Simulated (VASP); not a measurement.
# Geometry relaxation, with input and output: GaSe (part 3 of 4)

Continued. System: GaSe (R3m, 4 atoms in the cell). Method: Kohn-Sham DFT of a periodic cell, PBEsol with D3(BJ), VASP PAW PBE potentials, recommended, no spin polarisation (VASP 6.6.1); cutoff 250 eV, 9×9×9 k-mesh, Gaussian smearing of 0.02 eV. The structure derives from a Materials Project entry.

Geometry of the input (Å; fractional positions):
```
1.8416  1.0633  7.7047
-1.8416  1.0633  7.7047
-0.0000  -2.1265  7.7047
Ga 0.9477  0.9477  0.9477
Ga 0.0519  0.0519  0.0519
Se 0.2297  0.2297  0.2297
Se 0.4367  0.4367  0.4367
```

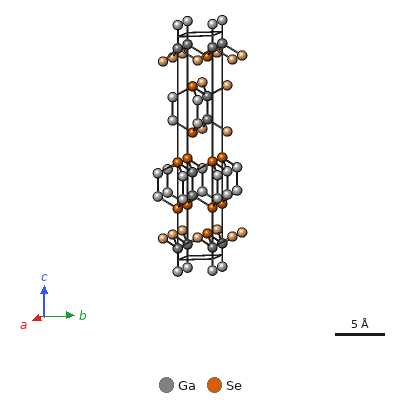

*The starting structure (ball-and-stick view of the cell 3 times as large as that of the calculation, set on its symmetry axes, seen slightly off an axis; neighbours outside the cell are drawn fainter).*

### Parts of OUTCAR, continued
```
 k-point     5 :       0.4444    0.0000    0.0000
  band No.  band energies     occupation
      1     -11.0024      2.00000
      2     -10.8859      2.00000
      3     -10.8057      2.00000
      4     -10.6895      2.00000
      5     -10.6389      2.00000
      6     -10.5540      2.00000
      7     -10.5475      2.00000
      8     -10.4889      2.00000
      9     -10.4296      2.00000
     10     -10.2832      2.00000
     11      -8.6498      2.00000
     12      -8.3109      2.00000
     13      -3.4818      2.00000
     14      -2.4603      2.00000
     15      -0.1983      2.00000
     16       1.6260      2.00000
     17       1.7087      2.00000
     18       1.7939      2.00000
     19       2.4175      2.00000
     20       5.5407      0.00000
     21       6.5671      0.00000
     22       8.2729      0.00000
     23       8.4724      0.00000

 [... the levels of 18 k-points are left out ...]

 k-point    24 :       0.4444    0.4444    0.0000
  band No.  band energies     occupation
      1     -10.9887      2.00000
      2     -10.9015      2.00000
      3     -10.8044      2.00000
      4     -10.6887      2.00000
      5     -10.6388      2.00000
      6     -10.5540      2.00000
      7     -10.5474      2.00000
      8     -10.4918      2.00000
      9     -10.4287      2.00000
     10     -10.2835      2.00000
     11      -8.5545      2.00000
     12      -8.4138      2.00000
     13      -3.3885      2.00000
     14      -2.6267      2.00000
     15       0.1035      2.00000
     16       1.3489      2.00000
     17       1.4508      2.00000
     18       2.1044      2.00000
     19       2.5272      2.00000
     20       5.5762      0.00000
     21       6.4781      0.00000
     22       7.8654      0.00000
     23       8.1123      0.00000

 [... further k-points ...]

------------------------ aborting loop because EDIFF is reached ----------------------------------------

 Edisp (eV)   -1.21925

 E8    (eV) :    -0.8051

  FORCE on cell =-STRESS in cart. coord.  units (eV):
  Direction    XX          YY          ZZ          XY          YZ          ZX
  --------------------------------------------------------------------------------------
  -------------------------------------------------------------------------------------
  Total       1.48070     1.48070     1.35310     0.00000    -0.00000     0.00000
  in kB      27.59236    27.59236    25.21449     0.00000    -0.00000     0.00000
  external pressure =       26.80 kB  Pullay stress =        0.00 kB

 VOLUME and BASIS-vectors are now :
 -----------------------------------------------------------------------------
  energy-cutoff  :      250.00
  volume of cell :       85.98
      direct lattice vectors                 reciprocal lattice vectors
     1.813721808  1.047152770  7.544973629     0.275676235  0.159161749  0.044179523
    -1.813721808  1.047152770  7.544973629    -0.275676235  0.159161749  0.044179523
     0.000000000 -2.094305547  7.544973629     0.000000000 -0.318323498  0.044179523

 POSITION                                       TOTAL-FORCE (eV/Angst)
 -----------------------------------------------------------------------------------
      0.00000     -0.00000     21.45151         0.000000     -0.000000      0.083188
      0.00000     -0.00000      1.17431         0.000000      0.000000     -0.089314
      0.00000     -0.00000      5.19838         0.000000      0.000000     -0.426655
      0.00000     -0.00000      9.88558         0.000000     -0.000000      0.432782
 -----------------------------------------------------------------------------------
    total drift:                               -0.000000     -0.000000      0.000605

  FREE ENERGIE OF THE ION-ELECTRON SYSTEM (eV)
  ---------------------------------------------------
  free  energy   TOTEN  =       -17.6857386398 eV

  energy  without entropy=      -17.6857386398  energy(sigma->0) =      -17.68573864

--------------------------------------- Ionic step        3  -------------------------------------------

 number of electron      38.0000039 magnetization

------------------------ aborting loop because EDIFF is reached ----------------------------------------

 Edisp (eV)   -1.18791

 E8    (eV) :    -0.7844

  FORCE on cell =-STRESS in cart. coord.  units (eV):
  Direction    XX          YY          ZZ          XY          YZ          ZX
  --------------------------------------------------------------------------------------
  -------------------------------------------------------------------------------------
  Total       0.11728     0.11728    -0.17234     0.00000     0.00000     0.00000
  in kB       2.13032     2.13032    -3.13037     0.00000     0.00000     0.00000
  external pressure =        0.38 kB  Pullay stress =        0.00 kB

 VOLUME and BASIS-vectors are now :
 -----------------------------------------------------------------------------
  energy-cutoff  :      250.00
  volume of cell :       88.21
      direct lattice vectors                 reciprocal lattice vectors
     1.827536326  1.055128585  7.623988097     0.273592373  0.157958630  0.043721649
    -1.827536326  1.055128585  7.623988097    -0.273592373  0.157958630  0.043721649
     0.000000000 -2.110257179  7.623988097     0.000000000 -0.315917261  0.043721649

 POSITION                                       TOTAL-FORCE (eV/Angst)
 -----------------------------------------------------------------------------------
      0.00000     -0.00000     21.67625         0.000000     -0.000000      0.041572
      0.00000     -0.00000      1.18650         0.000000      0.000000     -0.044010
      0.00000     -0.00000      5.25290         0.000000      0.000000     -0.210173
      0.00000     -0.00000      9.98904         0.000000     -0.000000      0.212611
 -----------------------------------------------------------------------------------
    total drift:                                0.000000     -0.000000      0.001359

  FREE ENERGIE OF THE ION-ELECTRON SYSTEM (eV)
  ---------------------------------------------------
  free  energy   TOTEN  =       -17.7038698875 eV

  energy  without entropy=      -17.7038698875  energy(sigma->0) =      -17.70386989

 E-fermi :   4.4919     XC(G=0):  -9.9933     alpha+bet : -9.8664

 val. band max:        4.3936600300   @ k =   0.4444   0.4444   0.4444
 cond. band min:       5.3038690237   @ k =   0.4444   0.0000   0.0000
 fundamental gap:      0.9102089937
 Fermi energy:         4.4918645232

 k-point     1 :       0.0000    0.0000    0.0000
  band No.  band energies     occupation
      1     -11.0488      2.00000
      2     -10.8900      2.00000
      3     -10.8900      2.00000
      4     -10.8142      2.00000
      5     -10.8142      2.00000
      6     -10.8092      2.00000
      7     -10.8092      2.00000
      8     -10.6699      2.00000
      9     -10.6313      2.00000
     10     -10.6313      2.00000
     11     -10.5385      2.00000
     12      -9.8391      2.00000
     13      -3.4237      2.00000
     14       0.7143      2.00000
     15       2.2855      2.00000
     16       2.9791      2.00000
     17       2.9791      2.00000
     18       3.0633      2.00000
     19       3.0633      2.00000
     20       6.6925      0.00000
     21       6.8268      0.00000
     22       8.4314      0.00000
     23       8.4314      0.00000

 k-point     2 :       0.1111    0.0000    0.0000
  band No.  band energies     occupation
      1     -11.0532      2.00000
      2     -10.9568      2.00000
      3     -10.8890      2.00000
      4     -10.8655      2.00000
      5     -10.8161      2.00000
      6     -10.8094      2.00000
      7     -10.8016      2.00000
      8     -10.6790      2.00000
      9     -10.6320      2.00000
     10     -10.5894      2.00000
     11     -10.3346      2.00000
     12      -9.6971      2.00000
     13      -3.2964      2.00000
     14       0.4239      2.00000
     15       1.6875      2.00000
     16       2.4028      2.00000
     17       2.7276      2.00000
     18       2.8637      2.00000
     19       2.8678      2.00000
     20       7.1511      0.00000
     21       7.3367      0.00000
     22       8.1148      0.00000
     23       8.6759      0.00000

 k-point     3 :       0.2222    0.0000    0.0000
  band No.  band energies     occupation
      1     -11.0900      2.00000
      2     -11.0036      2.00000
      3     -10.9530      2.00000
      4     -10.8867      2.00000
      5     -10.8249      2.00000
      6     -10.7929      2.00000
      7     -10.7832      2.00000
      8     -10.6868      2.00000
      9     -10.6351      2.00000
     10     -10.5437      2.00000
     11      -9.8780      2.00000
     12      -9.3207      2.00000
     13      -3.0028      2.00000
     14      -0.5648      2.00000
     15       0.1933      2.00000
     16       1.9263      2.00000
     17       2.2350      2.00000
     18       2.3980      2.00000
     19       2.9526      2.00000
     20       6.3177      0.00000
     21       7.0052      0.00000
     22       8.6495      0.00000
     23       9.0827      0.00000

 k-point     4 :       0.3333    0.0000    0.0000
  band No.  band energies     occupation
      1     -11.1379      2.00000
      2     -11.0189      2.00000
      3     -11.0065      2.00000
      4     -10.8871      2.00000
      5     -10.8341      2.00000
      6     -10.7756      2.00000
      7     -10.7641      2.00000
      8     -10.6929      2.00000
      9     -10.6387      2.00000
     10     -10.5134      2.00000
     11      -9.2936      2.00000
     12      -8.8376      2.00000
     13      -3.0344      2.00000
     14      -1.7184      2.00000
     15      -0.6992      2.00000
     16       1.7979      2.00000
     17       1.8416      2.00000
     18       1.9331      2.00000
     19       2.6307      2.00000
     20       5.5691      0.00000
     21       6.5142      0.00000
     22       8.0850      0.00000
     23       8.6712      0.00000

 k-point     5 :       0.4444    0.0000    0.0000
  band No.  band energies     occupation
      1     -11.1648      2.00000
      2     -11.0511      2.00000
      3     -11.0040      2.00000
      4     -10.8888      2.00000
      5     -10.8402      2.00000
      6     -10.7614      2.00000
      7     -10.7541      2.00000
      8     -10.6957      2.00000
      9     -10.6408      2.00000
     10     -10.4993      2.00000
     11      -8.8008      2.00000
     12      -8.4773      2.00000
     13      -3.5710      2.00000
     14      -2.5325      2.00000
     15      -0.3304      2.00000
     16       1.4410      2.00000
     17       1.5588      2.00000
     18       1.6573      2.00000
     19       2.2195      2.00000
     20       5.3039      0.00000
     21       6.3069      0.00000
     22       8.0287      0.00000
     23       8.2146      0.00000

 [... the levels of 18 k-points are left out ...]

 k-point    24 :       0.4444    0.4444    0.0000
  band No.  band energies     occupation
      1     -11.1531      2.00000
      2     -11.0645      2.00000
      3     -11.0027      2.00000
      4     -10.8876      2.00000
      5     -10.8401      2.00000
      6     -10.7612      2.00000
      7     -10.7541      2.00000
      8     -10.6986      2.00000
      9     -10.6398      2.00000
     10     -10.4997      2.00000
     11      -8.7111      2.00000
     12      -8.5740      2.00000
     13      -3.4821      2.00000
     14      -2.6957      2.00000
     15      -0.0381      2.00000
     16       1.1810      2.00000
     17       1.3121      2.00000
     18       1.9561      2.00000
     19       2.3253      2.00000
     20       5.3099      0.00000
     21       6.2360      0.00000
     22       7.6612      0.00000
     23       7.8499      0.00000

 [... further k-points ...]

[... ionic steps 4 to 17 ...]

--------------------------------------- Ionic step       18  -------------------------------------------

 number of electron      38.0000008 magnetization

------------------------ aborting loop because EDIFF is reached ----------------------------------------

 Edisp (eV)   -1.20232

 E8    (eV) :    -0.7940

  FORCE on cell =-STRESS in cart. coord.  units (eV):
  Direction    XX          YY          ZZ          XY          YZ          ZX
  --------------------------------------------------------------------------------------
  -------------------------------------------------------------------------------------
  Total      -0.00084    -0.00084    -0.00237     0.00000     0.00000     0.00000
  in kB      -0.01549    -0.01549    -0.04357     0.00000     0.00000     0.00000
  external pressure =       -0.02 kB  Pullay stress =        0.00 kB

 VOLUME and BASIS-vectors are now :
 -----------------------------------------------------------------------------
  energy-cutoff  :      250.00
  volume of cell :       87.19
      direct lattice vectors                 reciprocal lattice vectors
     1.829277093  1.056133618  7.521641812     0.273332018  0.157808315  0.044316566
    -1.829277093  1.056133618  7.521641812    -0.273332018  0.157808315  0.044316566
     0.000000000 -2.112267244  7.521641812     0.000000000 -0.315616629  0.044316566

 POSITION                                       TOTAL-FORCE (eV/Angst)
 -----------------------------------------------------------------------------------
      0.00000     -0.00000     21.36540         0.000000      0.000000     -0.002476
      0.00000     -0.00000      1.18926         0.000000     -0.000000      0.002472
      0.00000     -0.00000      5.13556         0.000000      0.000000     -0.002399
      0.00000     -0.00000      9.90295         0.000000     -0.000000      0.002403
 -----------------------------------------------------------------------------------
    total drift:                               -0.000000     -0.000000     -0.000552

  FREE ENERGIE OF THE ION-ELECTRON SYSTEM (eV)
  ---------------------------------------------------
  free  energy   TOTEN  =       -17.7147721364 eV

  energy  without entropy=      -17.7147721364  energy(sigma->0) =      -17.71477214

--------------------------------------- Ionic step       19  -------------------------------------------

 number of electron      38.0000008 magnetization

------------------------ aborting loop because EDIFF is reached ----------------------------------------

 Edisp (eV)   -1.20232

 E8    (eV) :    -0.7940

  FORCE on cell =-STRESS in cart. coord.  units (eV):
  Direction    XX          YY          ZZ          XY          YZ          ZX
  --------------------------------------------------------------------------------------
  -------------------------------------------------------------------------------------
  Total       0.00303     0.00303     0.00285     0.00000    -0.00000     0.00000
  in kB       0.05563     0.05563     0.05240     0.00000    -0.00000     0.00000
  external pressure =        0.05 kB  Pullay stress =        0.00 kB

 VOLUME and BASIS-vectors are now :
 -----------------------------------------------------------------------------
  energy-cutoff  :      250.00
  volume of cell :       87.19
      direct lattice vectors                 reciprocal lattice vectors
     1.829275604  1.056132758  7.521626361     0.273332241  0.157808443  0.044316657
    -1.829275604  1.056132758  7.521626361    -0.273332241  0.157808443  0.044316657
     0.000000000 -2.112265523  7.521626361     0.000000000 -0.315616886  0.044316657

 POSITION                                       TOTAL-FORCE (eV/Angst)
 -----------------------------------------------------------------------------------
      0.00000     -0.00000     21.36536         0.000000      0.000000     -0.002633
      0.00000     -0.00000      1.18925         0.000000     -0.000000      0.002590
      0.00000     -0.00000      5.13554         0.000000      0.000000     -0.002316
      0.00000     -0.00000      9.90293         0.000000     -0.000000      0.002359
```

(Continued in part 4 of 4.)

Run time: the PBEsol+D3(BJ) cell relaxation behind this (4 atoms in its input) took 33 min (wall time) on one MPI rank of Intel Xeon Platinum 8488C (Sapphire Rapids). Command: `mpirun -np 1 vasp_std > vasp.out`. The host was shared, so the time is rough.

A closer look at the VASP input:

A setting needs another look in the VASP run above. ENCUT = 250 eV lies below the default cutoff (ENMAX) of the Ga_d potential. An incomplete basis shows most in the stress, where it acts as a false pressure (Pulay stress), and so also in a relaxed cell. The usual choice for stresses is about 1.3 times the largest ENMAX.

So the calculation was run again with this line in the INCAR, and nothing else changed:

```
ENCUT = 380
```

|  | first run | second run |
| --- | --- | --- |
| relaxed volume per atom (Å³) | 21.80 | 22.83 |
| relaxed length of the first cell vector (Å) | 7.812 | 7.968 |
| gap on the k mesh (eV) | 0.79 | 0.91 |

With the change the relaxed volume per atom grows by 1.03 Å³ (4.7 %) and the gap rises by 0.12 eV. As far as this setting goes, the second run's values are the better ones. The other settings and the input cell are as before, and weren't tested. The table's cell vectors are those of the input file, which needn't be the axes named or drawn above.

Both runs used VASP 6.6.1, the later one in a build with local bug fixes that don't change this comparison. The second took 46 min on one core of an Intel Xeon 6975P-C, on a shared host.
